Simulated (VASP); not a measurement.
# Run report: BN, dielectric calculation (part 2 of 2)

The same run, continued: BN (P6₃/mmc, 4 atoms in the cell); Kohn-Sham DFT of a periodic cell, PBE with D3(BJ), VASP PAW PBE potentials, recommended, no spin polarisation (VASP 6.6.1); cutoff 200 eV, 15×15×6 k-mesh, Gaussian smearing of 0.02 eV. The structure derives from an entry of the Crystallography Open Database.

Geometry of the input (Å; fractional positions):
```
2.3362  -0.0000  -0.0000
-1.1681  2.0232  0.0000
-0.0000  0.0000  4.3009
B  0.3333  0.6667  0.2500
B  0.6667  0.3333  0.7500
N  0.3333  0.6667  0.7500
N  0.6667  0.3333  0.2500
```

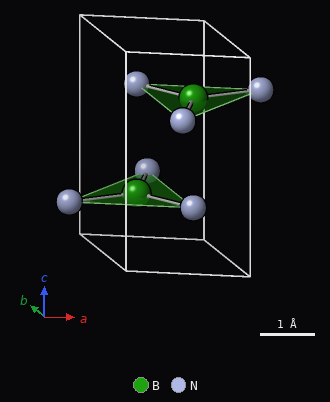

*The input geometry (polyhedral view of the cell of the calculation, seen slightly off an axis; polyhedra are completed across the faces of the cell).*

### Parts of OUTCAR, continued
```
--------------------------------------- Ionic step        1  -------------------------------------------

 number of electron      15.9999980 magnetization

 E-fermi :  10.1516     XC(G=0): -13.4481

 val. band max:       10.0114246296   @ k =   0.2000   0.1333   0.0000
 cond. band min:      13.3635889577   @ k =   0.4667   0.0000   0.3333
 fundamental gap:      3.3521643282
 Fermi energy:        10.1516370652

 k-point     1 :       0.0000    0.0000    0.0000
  band No.  band energies     occupation
      1     -13.3249      2.00000
      2      -9.7105      2.00000
      3      -2.4155      2.00000
      4       6.5586      2.00000
      5       6.5586      2.00000
      6       8.0115      2.00000
      7       8.0115      2.00000
      8       8.8306      2.00000
      9      20.4447      0.00000
     10      20.6493      0.00000
     11      20.6493      0.00000
     12      22.4077      0.00000

 k-point     2 :       0.0667    0.0000    0.0000
  band No.  band energies     occupation
      1     -13.2170      2.00000
      2      -9.6280      2.00000
      3      -2.2732      2.00000
      4       6.1230      2.00000
      5       6.3368      2.00000
      6       7.6127      2.00000
      7       7.8119      2.00000
      8       8.9292      2.00000
      9      20.4609      0.00000
     10      20.6538      0.00000
     11      21.1344      0.00000
     12      22.4260      0.00000

 k-point     3 :       0.1333   -0.0000    0.0000
  band No.  band energies     occupation
      1     -12.8952      2.00000
      2      -9.3849      2.00000
      3      -1.8485      2.00000
      4       4.9583      2.00000
      5       5.7697      2.00000
      6       6.5485      2.00000
      7       7.2926      2.00000
      8       9.2119      2.00000
      9      20.1046      0.00000
     10      20.9500      0.00000
     11      21.2342      0.00000
     12      22.4944      0.00000

 k-point     4 :       0.2000    0.0000    0.0000
  band No.  band energies     occupation
      1     -12.3652      2.00000
      2      -8.9659      2.00000
      3      -1.0347      2.00000
      4       3.5438      2.00000
      5       4.9965      2.00000
      6       5.0707      2.00000
      7       6.6240      2.00000
      8       9.5869      2.00000
      9      19.1175      0.00000
     10      19.6502      0.00000
     11      21.2352      0.00000
     12      23.5367      0.00000

 k-point     5 :       0.2667   -0.0000    0.0000
  band No.  band energies     occupation
      1     -11.6379      2.00000
      2      -8.4600      2.00000
      3      -0.0826      2.00000
      4       1.8032      2.00000
      5       3.4125      2.00000
      6       4.7014      2.00000
      7       5.9636      2.00000
      8       9.9840      2.00000
      9      17.0820      0.00000
     10      19.2349      0.00000
     11      21.4243      0.00000
     12      23.1329      0.00000

 [... the levels of 18 k-points are left out ...]

 k-point    24 :       0.4000    0.2000    0.0000
  band No.  band energies     occupation
      1      -8.0916      2.00000
      2      -7.4008      2.00000
      3      -1.7572      2.00000
      4      -0.5836      2.00000
      5       1.5305      2.00000
      6       2.7237      2.00000
      7       4.6968      2.00000
      8       7.4744      2.00000
      9      16.2612      0.00000
     10      19.2912      0.00000
     11      20.0023      0.00000
     12      22.3789      0.00000

 [... further k-points ...]

  FORCE on cell =-STRESS in cart. coord.  units (eV):
  Direction    XX          YY          ZZ          XY          YZ          ZX
  --------------------------------------------------------------------------------------
  -------------------------------------------------------------------------------------
  Total      -3.33236    -3.33236   -10.99819     0.00000     0.00000     0.00000
  in kB    -262.63010  -262.63010  -866.79078     0.00000     0.00000     0.00000
  external pressure =     -464.02 kB  Pullay stress =        0.00 kB

 VOLUME and BASIS-vectors are now :
 -----------------------------------------------------------------------------
  energy-cutoff  :      200.00
  volume of cell :       20.33
      direct lattice vectors                 reciprocal lattice vectors
     2.336220320  0.000000000  0.000000000     0.428041821  0.247130061  0.000000000
    -1.168110160  2.023226142  0.000000000     0.000000000  0.494260122  0.000000000
     0.000000000  0.000000000  4.300899555     0.000000000  0.000000000  0.232509499

 POSITION                                       TOTAL-FORCE (eV/Angst)
 -----------------------------------------------------------------------------------
     -0.00000      1.34882      1.07522        -0.000000      0.000000      0.000000
      1.16811      0.67441      3.22567         0.000000     -0.000000      0.000000
     -0.00000      1.34882      3.22567        -0.000000      0.000000      0.000000
      1.16811      0.67441      1.07522         0.000000     -0.000000      0.000000
 -----------------------------------------------------------------------------------
    total drift:                               -0.000002      0.000001      0.000000

  FREE ENERGIE OF THE ION-ELECTRON SYSTEM (eV)
  ---------------------------------------------------
  free  energy   TOTEN  =       -30.4092115966 eV

  energy  without entropy=      -30.4092115966  energy(sigma->0) =      -30.40921160

 HEAD OF MICROSCOPIC STATIC DIELECTRIC TENSOR (INDEPENDENT PARTICLE, excluding Hartree and local field effects)
 ------------------------------------------------------
           6.059193    -0.000000     0.000000
           0.000000     6.059193     0.000000
           0.000000    -0.000000     8.992873
 ------------------------------------------------------

 Free energy of the ion-electron system (eV)
  ---------------------------------------------------
  ---------------------------------------------------
  free energy    TOTEN  =        -0.29080200 eV

  energy without entropy =       -0.29080200

------------------------ aborting loop because EDIFF is reached ----------------------------------------

 Edisp (eV)   -0.97549

 E8    (eV) :    -0.2888

--------------------------------------- Ionic step        2  -------------------------------------------

------------------------ aborting loop because EDIFF is reached ----------------------------------------

 Edisp (eV)   -0.97549

 E8    (eV) :    -0.2888

--------------------------------------- Ionic step        3  -------------------------------------------

 Free energy of the ion-electron system (eV)
  ---------------------------------------------------
  ---------------------------------------------------
  free energy    TOTEN  =        -0.46368222 eV

  energy without entropy =       -0.46368222

------------------------ aborting loop because EDIFF is reached ----------------------------------------

 Edisp (eV)   -0.97549

 E8    (eV) :    -0.2888

 PIEZOELECTRIC TENSOR FIELD DIRECTION 3  (e Angst)
 -----------------------------------------------------------------------------
    -0.00611  0.00000  0.00000           (  0.00000  0.00000  0.00000)
     0.00000 -0.00611  0.00000           (  0.00000  0.00000  0.00000)
     0.00000  0.00000  0.01674           (  0.00000  0.00000  0.00001)

 PIEZOELECTRIC TENSOR FIELD DIRECTION 3  (C/m^2)
 -----------------------------------------------------------------------------
    -0.00482  0.00000  0.00000
     0.00000 -0.00482  0.00000
     0.00000  0.00000  0.01320

 MACROSCOPIC STATIC DIELECTRIC TENSOR (including local field effects in DFT)
 ------------------------------------------------------
           5.919231    -0.000000     0.000000
           0.000000     5.919231    -0.000000
           0.000000     0.000000     8.908713
 ------------------------------------------------------

 PIEZOELECTRIC TENSOR (including local field effects)  for field in x, y, z        (e  Angst)
          XX          YY          ZZ          XY          YZ          ZX
  --------------------------------------------------------------------------------
  x     0.00000     0.00000     0.00000     0.00000     0.00000     0.00000
  y     0.00000     0.00000     0.00000     0.00000     0.00000     0.00000
  z     0.00000     0.00000     0.00000     0.00000     0.00000     0.00000

 PIEZOELECTRIC TENSOR (including local field effects)  for field in x, y, z        (C/m^2)
          XX          YY          ZZ          XY          YZ          ZX
  --------------------------------------------------------------------------------
  x     0.00000     0.00000     0.00000     0.00000     0.00000     0.00000
  y     0.00000     0.00000     0.00000     0.00000     0.00000     0.00000
  z     0.00000     0.00000     0.00000     0.00000     0.00000     0.00000

 BORN EFFECTIVE CHARGES (including local field effects) (in |e|, cummulative output)
 ---------------------------------------------------------------------------------
 ion    1
    1     2.52661     0.00000     0.00000
    2    -0.00000     2.52661     0.00000
    3     0.00000     0.00000     3.45865
 ion    2
    1     2.52661     0.00000     0.00000
    2    -0.00000     2.52661     0.00000
    3     0.00000     0.00000     3.45865
 ion    3
    1    -2.52661     0.00000     0.00000
    2    -0.00000    -2.52661     0.00000
    3    -0.00000     0.00000    -3.45865
 ion    4
    1    -2.52661     0.00000     0.00000
    2    -0.00000    -2.52661     0.00000
    3    -0.00000     0.00000    -3.45865
```

### CONTCAR
```
BN
   1.00000000000000
     2.3362203199999998    0.0000000000000000    0.0000000000000000
    -1.1681101599999999    2.0232261422000000    0.0000000000000000
     0.0000000000000000    0.0000000000000000    4.3008995553000000
  B               N
     2     2
Direct
     0.3333333300000021    0.6666666699999979    0.2500000000000000
     0.6666666699999979    0.3333333300000021    0.7500000000000000
     0.3333333300000021    0.6666666699999979    0.7500000000000000
     0.6666666699999979    0.3333333300000021    0.2500000000000000

  0.00000000E+00  0.00000000E+00  0.00000000E+00
  0.00000000E+00  0.00000000E+00  0.00000000E+00
  0.00000000E+00  0.00000000E+00  0.00000000E+00
  0.00000000E+00  0.00000000E+00  0.00000000E+00
```

### Key numbers

```tsv
quantity	value
outcome	converged
space group (tolerance 0.01 Å)	P6₃/mmc (194)
electrons treated	16
dispersion energy	−0.9755 eV
Fermi energy of the self-consistent step	10.152 eV
gap on the k-point mesh	3.35 eV
ε∞ (xx, yy, zz)	5.92, 5.92, 8.91
wall time	17 s (CPU time 66 s)
peak memory	0.16 GiB
```

Hardware used: 4 MPI ranks of Intel Xeon Platinum 8259CL (Skylake/Cascade Lake). The host was shared with other jobs.

Follow-up:

There is a fault in the input of the VASP run above. ENCUT = 200 eV lies below the default cutoff (ENMAX) of the N potential. An incomplete basis shows most in the stress, where it acts as a false pressure (Pulay stress), and so also in a relaxed cell. The usual choice for stresses is about 1.3 times the largest ENMAX.

The run was repeated with this line in the INCAR, all else as before:

```
ENCUT = 520
```

|  | first run | second run |
| --- | --- | --- |
| gap on the k mesh (eV) | 3.35 | 3.66 |
| electronic dielectric constant, mean of the diagonal | 6.92 | 6.50 |
| largest Born charge in size, mean of the diagonal (e) | 2.84 | 2.82 |

With the change the gap rises by 0.31 eV and the dielectric constant falls by 0.42 (6.1 %). As far as this setting goes, the second run's values are the better ones. The other settings and the input cell are as before, and weren't tested.

Both runs used VASP 6.6.1, the later one in a build with local bug fixes that don't change this comparison. The second took 110 s on one core of an Intel Xeon Platinum 8375C, on a shared host.

The run was launched with:

```sh
cat potpaw_PBE.64/B/POTCAR potpaw_PBE.64/N/POTCAR > POTCAR
mpirun -np 4 vasp_std > vasp.out
```
